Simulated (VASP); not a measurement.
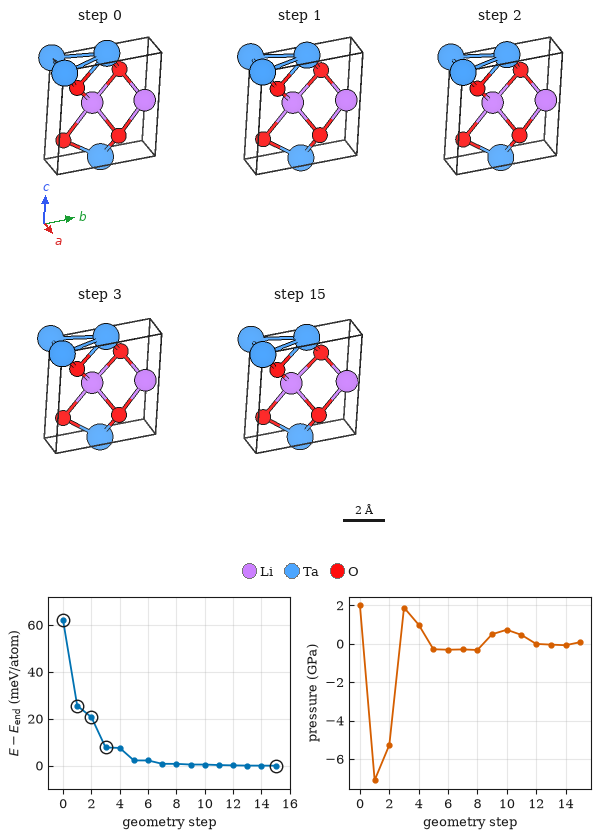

Frames of a relaxation of solid LiTaO2 (a generated structure, set up in P1), marked on the history of the run. The picture is a ball-and-stick view of the cell of the calculation, reduced to other axes, seen slightly off an axis. Lengths and directions refer to the drawn axes.

The run lets cell and atoms move.

Level of theory: VASP 6.6.1, Kohn-Sham DFT of a periodic cell, PBE, VASP PAW PBE potentials, recommended.

Input
```
  PREC = Normal
  ENCUT = 520
  EDIFF = 1E-5
  ISMEAR = 0
  SIGMA = 0.05
  LREAL = Auto
  LASPH = True
  NELM = 80
  ALGO = Fast
  ISIF = 3
  LWAVE = False
  LCHARG = False
  GGA = PE
  IBRION = 2
  NSW = 110
  EDIFFG = -0.03
  ISYM = 0
  KPAR = 2
```

Run as
```bash
cat potpaw_PBE.64/Li_sv/POTCAR potpaw_PBE.64/Ta_pv/POTCAR potpaw_PBE.64/O/POTCAR > POTCAR
mpirun -np 2 vasp_std > vasp.out
```

Describe the path.

The largest move relative to the cell is that of an O atom, 0.15 Å along [−1 0 1]. By element the largest moves are O 0.15 Å, Ta 0.09 Å, Li 0.09 Å. The volume changes by −3.6 %, with a 2.957 → 2.907 Å (−1.7 %), b 4.941 → 5.032 Å (+1.8 %), c 5.830 → 5.622 Å (−3.6 %), α 81.6° → 81.8°, β 75.5° → 75.2°, γ 88.3° → 90.0°. Among the contacts that change: Li–Ta 3.016 → 2.769 Å, Li–O 2.471 → 2.235 Å, Li–O 2.340 → 2.161 Å, Li–O 2.363 → 2.203 Å. Among the angles between lasting bonds that change: Li–O–Li 80.1° → 87.8°, O–Li–O 102.3° → 95.1°, O–Li–O 76.3° → 83.5°. The space group stays P1 (No. 1). The energy falls by 62.1 meV per atom in 15 geometry steps. The largest force component goes from 2.2 to 0.021 eV/Å. Pressure: 2.00 GPa at the start and 0.09 GPa at the end. From step 0 to 1: a Ta atom moves most (0.12 Å), volume +1.8 %, energy −36.6 meV per atom. From step 1 to 2: a Ta atom moves most (0.03 Å), volume −0.5 %, energy −4.9 meV per atom. From step 2 to 3: an O atom moves most (0.05 Å), volume −4.2 %, energy −12.9 meV per atom. From step 3 to 15: a Li atom moves most (0.07 Å), volume −0.7 %, energy −7.8 meV per atom.

Time and hardware: the PBE cell relaxation behind this (8 atoms in its input) took 56 min of wall time on 2 MPI ranks of Intel Xeon Platinum 8488C (Sapphire Rapids). The host was shared, so the time is rough.

A second look at the settings:

There is a warning in the output of the VASP run above:

```
You have a (more or less) 'small supercell' and for smaller cells
it is recommended to use the reciprocal-space projection scheme!
The real-space optimization is not efficient for small cells and it
is also less accurate ...
Therefore, set LREAL=.FALSE. in the INCAR file.
```

LREAL = Auto evaluates the projectors on a real-space grid. That approximation is meant to save time in large cells, and LREAL = .FALSE. avoids its error.

So the calculation was run again with this line in the INCAR, all else as before:

```
LREAL = .FALSE.
```

The warning no longer appears.

|  | first run | second run |
| --- | --- | --- |
| relaxed length of the third cell vector (Å) | 5.622 | 5.621 |

Here the values hardly move, which could only be known by checking. The table's cell vectors are those of the input file, which needn't be the axes named or drawn above.

Both runs used VASP 6.6.1, the later one in a build with local bug fixes. The second took 63 min on one core of an Intel Xeon 6975P-C, on a shared host.
